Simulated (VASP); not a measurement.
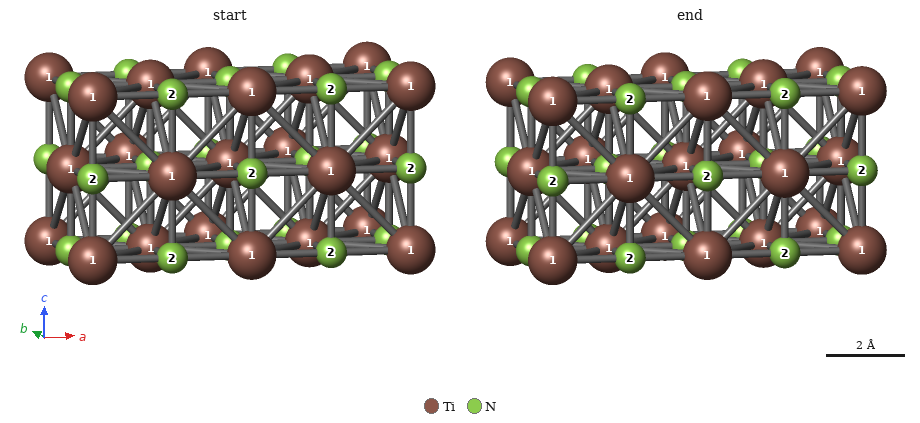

The structure of a crystal of TiN (set up in Fm-3m) before (left) and after (right) a relaxation, at one scale.

Style: ball-and-stick. Shown: the conventional cell (4 times the calculation's cell), repeated 2 × 1 × 1 with one cell outlined, slightly off an axis. Lengths and directions refer to the drawn axes.

The run lets cell and atoms move.

Level of theory: VASP, Kohn-Sham DFT of a periodic cell, PBEsol, VASP PAW PBE potentials, recommended.

The input:
```
PREC = Accurate
ENCUT = 300
EDIFF = 1E-7
ISMEAR = 0
SIGMA = 0.1
LREAL = F
LASPH = T
NELM = 80
ALGO = Normal
ISIF = 3
LWAVE = F
LCHARG = F
GGA = PS
IBRION = 2
NSW = 90
EDIFFG = -0.005
```

Command:
```bash
cat potpaw_PBE.64/Ti_sv/POTCAR potpaw_PBE.64/N/POTCAR > POTCAR
mpirun -np 1 vasp_std > vasp.out
```

> Describe what moved and what it gained.

The atoms keep their places relative to the cell (all moves are under 0.005 Å). The drawn cell changes as follows: a = b = c 4.241 → 4.125 Å (−2.7 %); the volume changes by −8.0 %. Some distances before and after: Ti1–Ti1 2.999 → 2.917 Å, Ti1–N2 2.121 → 2.063 Å. The space group stays Fm-3m (No. 225). After 6 geometry steps the energy has fallen by 77.0 meV per atom. All forces vanish by symmetry, so only the cell relaxes. The pressure goes from −30.45 to 0.02 GPa. At step 1 the optimiser overshot: the energy rose above the start, and the next steps came back.

Cost: the PBEsol cell relaxation behind this (2 atoms in its input) took 55 s (wall time) on one MPI rank of Intel Xeon 6975P-C (Granite Rapids). The host was shared, so the time is rough.

Checking the settings:

There is a fault in the input of the VASP run above. ENCUT = 300 eV lies below the default cutoff (ENMAX) of the N potential. An incomplete basis shows most in the stress, where it acts as a false pressure (Pulay stress), and so also in a relaxed cell. The usual choice for stresses is about 1.3 times the largest ENMAX.

The run was repeated with this line in the INCAR, all else as before:

```
ENCUT = 520
```

|  | first run | second run |
| --- | --- | --- |
| relaxed volume per atom (Å³) | 8.77 | 9.30 |
| relaxed length of the first cell vector (Å) | 2.917 | 2.975 |

With the change the relaxed volume per atom grows by 0.53 Å³ (6.0 %). As far as this setting goes, the second run's values are the better ones. The other settings and the input cell are as before, and weren't tested. The table's cell vectors are those of the input file, which needn't be the axes named or drawn above.

Both runs used VASP 6.6.1, the later one in a build with local bug fixes that don't change this comparison. The second took 76 s on one core of an Intel Xeon Platinum 8375C, on a shared host.
